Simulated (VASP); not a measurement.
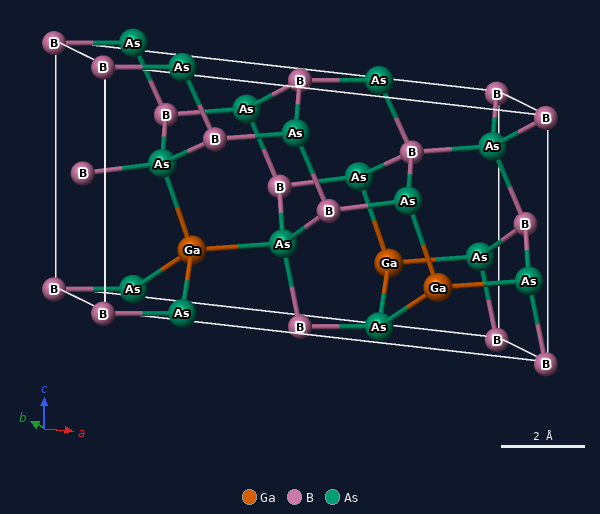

Fig. 1: The structure as given in the input (ball-and-stick view of the cell 2 times as large as that of the calculation, set on its symmetry axes, seen slightly off an axis). Near neighbours in the crystal (not all of them lie inside the picture): Ga has 4 As at 2.31 to 2.36 Å; B has 4 As at 2.02 to 2.14 Å; As has 3 B at 2.06 to 2.13 Å and 1 Ga at 2.32 to 2.36 Å; As has 2 B at 2.02 to 2.05 Å and 2 Ga at 2.31 Å; As has 4 B at 2.09 to 2.14 Å.

**GaB$_{3}$As$_{4}$: band-structure run (part 1 of 2)**

GaB$_{3}$As$_{4}$ (Cm, 8 atoms in the cell), computed with Kohn-Sham DFT of a periodic cell, LDA, VASP PAW LDA potentials, recommended, no spin polarisation (VASP 6.6.1).

**INCAR**
```
ALGO = Fast ; EDIFF = 1E-6
ENCUT = 300 ; ISIF = 2
ISMEAR = 0 ; KPAR = 2
LASPH = T ; LCHARG = F
LREAL = F ; LWAVE = F
NBANDS = 31 ; NELM = 60
PREC = Accurate ; SIGMA = 0.02
```

**KPOINTS**
```
k-points
0
Gamma
  4 4 2
```

**KPOINTS_OPT**
```
path GYFLI,I1ZF1,YX1,XGN,MG
15
line-mode
reciprocal
 0.0000000000  0.0000000000  0.0000000000  G
 0.0000000000 -0.5000000000  1.0000000000  Y

 0.0000000000 -0.5000000000  1.0000000000  Y
 0.0000000000  0.2031250000  1.2812500000  F

 0.0000000000  0.2031250000  1.2812500000  F
 0.0000000000 -0.5000000000  0.5000000000  L

 0.0000000000 -0.5000000000  0.5000000000  L
 0.4687500000 -0.7343750000  0.5000000000  I

 0.5312500000 -0.2656250000 -0.5000000000  I1
 0.0000000000  0.0000000000 -0.5000000000  Z

 0.0000000000  0.0000000000 -0.5000000000  Z
 0.0000000000 -1.2031250000 -0.2812500000  F1

 0.0000000000 -0.5000000000  1.0000000000  Y
 0.3125000000 -0.6562500000  1.0000000000  X1

 0.6875000000 -0.3437500000  0.0000000000  X
 0.0000000000  0.0000000000  0.0000000000  G

 0.0000000000  0.0000000000  0.0000000000  G
 0.5000000000 -0.5000000000  0.5000000000  N

 0.5000000000 -0.5000000000  0.0000000000  M
 0.0000000000  0.0000000000  0.0000000000  G
```

**POSCAR**
```
GaB3As4                                 
1.0
    0.0000000000      2.4776563295     -2.4776563295
   -2.4880083338     -4.9471509792     -2.4694946497
   -4.9771073021      2.4725753981      2.4725753981
  Ga              B               As            
     1     3     4
Direct
     0.7519855000012279    0.5039710000024559    0.2509891736123275
     0.9958950569304528    0.9917901138609055    0.9899232758148955
     0.2484214196590921    0.4968428393181843    0.7499171597696257
     0.5052032511858054    0.0104065023716101    0.5117359810619235
     0.9579071714483584    0.9158143428967167    0.3198308811366318
     0.1747717866959990    0.3495435733919981    0.0272024772563115
     0.4309975539696579    0.8619951079393159    0.8113535073807812
     0.6848182601094067    0.3696365202188137    0.5890475439675034
```

Hardware: 2 threads of AMD EPYC (Zen 3), 360 GiB of memory available, shared host.

Launch command:
```bash
cat potpaw_LDA.64/Ga_d/POTCAR potpaw_LDA.64/B/POTCAR potpaw_LDA.64/As/POTCAR > POTCAR
mpirun -np 2 vasp_std > vasp.out
```

**OSZICAR**
```
N       E                     dE             d eps       ncg     rms          rms(c)
DAV:   1     0.205106512119E+03    0.20511E+03   -0.13109E+04   875   0.105E+03
DAV:   2    -0.233991410835E+02   -0.22851E+03   -0.21478E+03   984   0.274E+02
DAV:   3    -0.484188243687E+02   -0.25020E+02   -0.24495E+02  1091   0.840E+01
DAV:   4    -0.491674941236E+02   -0.74867E+00   -0.74470E+00  1106   0.151E+01
DAV:   5    -0.491813504911E+02   -0.13856E-01   -0.13849E-01  1088   0.195E+00    0.894E+00
RMM:   6    -0.473778044683E+02    0.18035E+01   -0.24663E+00  1163   0.593E+00    0.452E+00
RMM:   7    -0.471584741330E+02    0.21933E+00   -0.14267E+00  1309   0.401E+00    0.169E+00
RMM:   8    -0.471150639768E+02    0.43410E-01   -0.15801E-01  1252   0.180E+00    0.321E-01
RMM:   9    -0.471112115491E+02    0.38524E-02   -0.21499E-02  1405   0.675E-01    0.114E-01
RMM:  10    -0.471119980130E+02   -0.78646E-03   -0.84112E-03  1428   0.342E-01    0.101E-01
[... 88 further cycles ...]
DAV:   7    -0.161002904857E+04   -0.42511E-04     1034
DAV:   8    -0.161002904898E+04   -0.40879E-06      944
       N       E                     dE             ncg
DAV:   1     0.543102445668E+04   -0.17379E+04      649
DAV:   2     0.323140485105E+04   -0.21996E+04      680
DAV:   3     0.297709290662E+04   -0.25431E+03      779
DAV:   4     0.296916012438E+04   -0.79328E+01      833
DAV:   5     0.296903275321E+04   -0.12737E+00      751
DAV:   6     0.296902754689E+04   -0.52063E-02      993
DAV:   7     0.296902750973E+04   -0.37163E-04      796
DAV:   8     0.296902750926E+04   -0.46326E-06      681
```

**Parts of OUTCAR**
```
EDIFF = 1E-6
   ENCUT = 300
   ISIF = 2
   ISMEAR = 0
   LASPH = T
   LREAL = F
   NELM = 60
   PREC = Accurate

 ion  position               nearest neighbor table
   1  0.752  0.504  0.251-   6 2.31   6 2.31   8 2.32   5 2.36
   2  0.996  0.992  0.990-   6 2.05   5 2.13   7 2.13   7 2.13
   3  0.248  0.497  0.750-   6 2.02   8 2.08   8 2.08   7 2.09
   4  0.505  0.010  0.512-   8 2.06   5 2.13   5 2.13   7 2.14
   5  0.958  0.916  0.320-   4 2.13   4 2.13   2 2.13   1 2.36
   6  0.175  0.350  0.027-   3 2.02   2 2.05   1 2.31   1 2.31
   7  0.431  0.862  0.811-   3 2.09   2 2.13   2 2.13   4 2.14
   8  0.685  0.370  0.589-   4 2.06   3 2.08   3 2.08   1 2.32

  LATTYP: Found a base centered monoclinic cell.
 ALAT       =    11.6092207596
 B/A-ratio  =     0.3018234606
 C/A-ratio  =     0.5239514832
 COS(beta)  =    -0.1686646645

  Lattice vectors:

 A1 = (  -2.4880083338,  -2.4694946497,  -4.9471509792)
 A2 = (  -2.4880083338,  -4.9471509792,  -2.4694946497)
 A3 = (  -4.9771073021,   2.4725753981,   2.4725753981)

Analysis of symmetry for initial positions (statically):
=====================================================================
 Subroutine PRICEL returns:
 Original cell was already a primitive cell.

 Routine SETGRP: Setting up the symmetry group for a
 base centered monoclinic supercell.

 Subroutine GETGRP returns: Found  2 space group operations
 (whereof  2 operations were pure point group operations)
 out of a pool of  4 trial point group operations.

The static configuration has the point symmetry C_1h.

Analysis of symmetry for dynamics (positions and initial velocities):
=====================================================================
 Subroutine PRICEL returns:
 Original cell was already a primitive cell.

 Routine SETGRP: Setting up the symmetry group for a
 base centered monoclinic supercell.

 Subroutine GETGRP returns: Found  2 space group operations
 (whereof  2 operations were pure point group operations)
 out of a pool of  4 trial point group operations.

The dynamic configuration has the point symmetry C_1h.

 Subroutine INISYM returns: Found  2 space group operations
 (whereof  2 operations are pure point group operations),
 and found     1 'primitive' translations

----------------------------------------------------------------------------------------

                                     Primitive cell

  volume of cell :     121.9429

  direct lattice vectors                    reciprocal lattice vectors
     0.000000000  2.477656329 -2.477656329    -0.050238221  0.151240744 -0.252366483
    -2.488008334 -4.947150979 -2.469494650    -0.100476442 -0.101125740 -0.101125740
    -4.977107302  2.472575398  2.472575398    -0.150692708  0.050551790  0.050551790

  length of vectors
     3.503935184  6.063241056  6.082668435     0.298473589  0.174780851  0.166791064

  position of ions in fractional coordinates (direct lattice)
     0.751985500  0.503971000  0.250989174
     0.995895057  0.991790114  0.989923276
     0.248421420  0.496842839  0.749917160
     0.505203251  0.010406502  0.511735981
     0.957907171  0.915814343  0.319830881
     0.174771787  0.349543573  0.027202477
     0.430997554  0.861995108  0.811353507
     0.684818260  0.369636520  0.589047544

  ion indices of the primitive-cell ions
   primitive index   ion index
                 1           1
                 2           2
                 3           3
                 4           4
                 5           5
                 6           6
                 7           7
                 8           8

----------------------------------------------------------------------------------------

 KPOINTS: k-points

Automatic generation of k-mesh.
 Grid dimensions read from file:
 generate k-points for:    4    4    2

 Generating k-lattice:

  Cartesian coordinates                     Fractional coordinates (reciprocal lattice)
    -0.012559555  0.037810186 -0.063091621     0.250000000 -0.000000000  0.000000000
    -0.025119110 -0.025281435 -0.025281435     0.000000000  0.250000000  0.000000000
    -0.075346354  0.025275895  0.025275895     0.000000000 -0.000000000  0.500000000

  Length of vectors
     0.074618397  0.043695213  0.083395532

  Shift w.r.t. Gamma in fractional coordinates (k-lattice)
     0.000000000  0.000000000  0.000000000

 Subroutine IBZKPT returns following result:
 ===========================================

 Found     14 irreducible k-points:

 Following reciprocal coordinates:
            Coordinates               Weight
  0.000000  0.000000  0.000000      1.000000
  0.250000  0.000000  0.000000      4.000000
  0.500000  0.000000  0.000000      2.000000
  0.000000  0.250000 -0.000000      2.000000
  0.250000  0.250000  0.000000      4.000000
  0.500000  0.250000 -0.000000      2.000000
  0.000000  0.500000 -0.000000      1.000000
  0.000000 -0.000000  0.500000      1.000000
  0.250000  0.000000  0.500000      4.000000
  0.500000 -0.000000  0.500000      2.000000
  0.000000  0.250000  0.500000      2.000000
  0.250000  0.250000  0.500000      4.000000
  0.500000  0.250000  0.500000      2.000000
  0.000000  0.500000  0.500000      1.000000
   k-points           NKPTS =     14   k-points in BZ     NKDIM =     14   number of bands    NBANDS=     31
   number of dos      NEDOS =    301   number of ions     NIONS =      8
   total plane-waves  NPLWV =  25920
   dimension x,y,z NGX =    20 NGY =   36 NGZ =   36
   dimension x,y,z NGXF=    40 NGYF=   72 NGZF=   72
   ions per type =               1   3   4
   NGX,Y,Z   is equivalent  to a cutoff of   9.49,  9.87,  9.84 a.u.
   NGXF,Y,Z  is equivalent  to a cutoff of  18.98, 19.74, 19.68 a.u.
 SYSTEM =  unknown system
   PREC   = accura    normal or accurate (medium, high low for compatibility)
   ISTART =      0    job   : 0-new  1-cont  2-samecut
   ICHARG =      2    charge: 1-file 2-atom 10-const
   ISPIN  =      1    spin polarized calculation?
   LNONCOLLINEAR =      F non collinear calculations
   LSORBIT =      F    spin-orbit coupling
   LASPH  =      T    aspherical Exc in radial PAW
   ENCUT  =  300.0 eV  22.05 Ry    4.70 a.u.   4.95  8.56  8.59*2*pi/ulx,y,z
   NELM   =     60;   NELMIN=  2; NELMDL= -5     # of ELM steps
   EDIFF  = 0.1E-05   stopping-criterion for ELM
   LREAL  =      F    real-space projection
   EDIFFG = 0.1E-04   stopping-criterion for IOM
   NSW    =      0    number of steps for IOM
   IBRION =     -1    ionic relax: 0-MD 1-quasi-New 2-CG
   NFREE  =      0    steps in history (QN), initial steepest desc. (CG)
   ISIF   =      2    stress and relaxation
   ISYM   =      2    0-nonsym 1-usesym 2-fastsym
   POTIM  = 0.5000    time-step for ionic-motion
   TEBEG  =    0.0;   TEEND  =   0.0 temperature during run
   PSTRESS=    0.0 pullay stress
   NELECT =      42.0000    total number of electrons
   NUPDOWN=      -1.0000    fix difference up-down
   EMIN   =  10.00;   EMAX   =-10.00  energy-range for DOS
   EFERMI =   0.00;   METHOD = LEGACY
   ISMEAR =     0;   SIGMA  =   0.02  broadening in eV -4-tet -1-fermi 0-gaus
   EFERMI_NEDOS =   21; number of points for ismear=-14 and -15
   IALGO  =     68    algorithm
   IMIX   =      4    mixing-type and parameters
     AMIX     =   0.40;   BMIX     =  1.00
     AMIX_MAG =   1.60;   BMIX_MAG =  1.00
  volume/ion in A,a.u.               =      15.24       102.86
  Fermi-wavevector in a.u.,A,eV,Ry     =   1.147552  2.168559 17.917188  1.316876
  Thomas-Fermi vector in A             =   2.284232
   LORBIT       =      0    0 simple, 1 ext, 2 COOP (PROOUT), +10 PAW based schemes
   GGA     = CA    functional components
   LHFCALC =     F    Hartree Fock is set to
   AEXX    =    0.0000 exact exchange contribution
   IVDW    =     0    specifies the selected vdW correction
   LEPSILON=     F    determine dielectric tensor
   LRPA    =     F    only Hartree local field effects (RPA)
 non-spin polarized calculation
 RMM-DIIS sequential band-by-band and
 Gauss-broadening in eV      SIGMA  =   0.02
  energy-cutoff  :      300.00
  volume of cell :      121.94
 maximum number of plane-waves:      1452
 NGX is ok and might be reduce to    20
   NGX =  9   NGY = 17   NGZ = 17

 number of electron      42.0000030 magnetization
```

Cost: the LDA band structure behind this (8 atoms in its input) needed 2 min (wall time) on 2 MPI ranks of AMD EPYC 7R43 (Zen 3). The machine was shared with other jobs, which can slow a run.

Refining the calculation:

There is a fault in the input of the VASP run above. ENCUT = 300 eV lies below the default cutoff (ENMAX) of the B potential. An incomplete basis shows most in the stress, where it acts as a false pressure (Pulay stress), and so also in a relaxed cell. The usual choice for stresses is about 1.3 times the largest ENMAX.

The run was repeated with this line in the INCAR, and nothing else changed:

```
ENCUT = 420
```

|  | first run | second run |
| --- | --- | --- |
| pressure (GPa) | -0.10 | 0.35 |

With the change the pressure rises by 0.45 GPa. As far as this setting goes, the second run's values are the better ones. The other settings and the input cell are as before, and weren't tested.

Both runs used VASP 6.6.1, the later one in a build with local bug fixes that don't change this comparison. The second took 145 s on one core of an Intel Xeon 6975P-C, on a shared host.
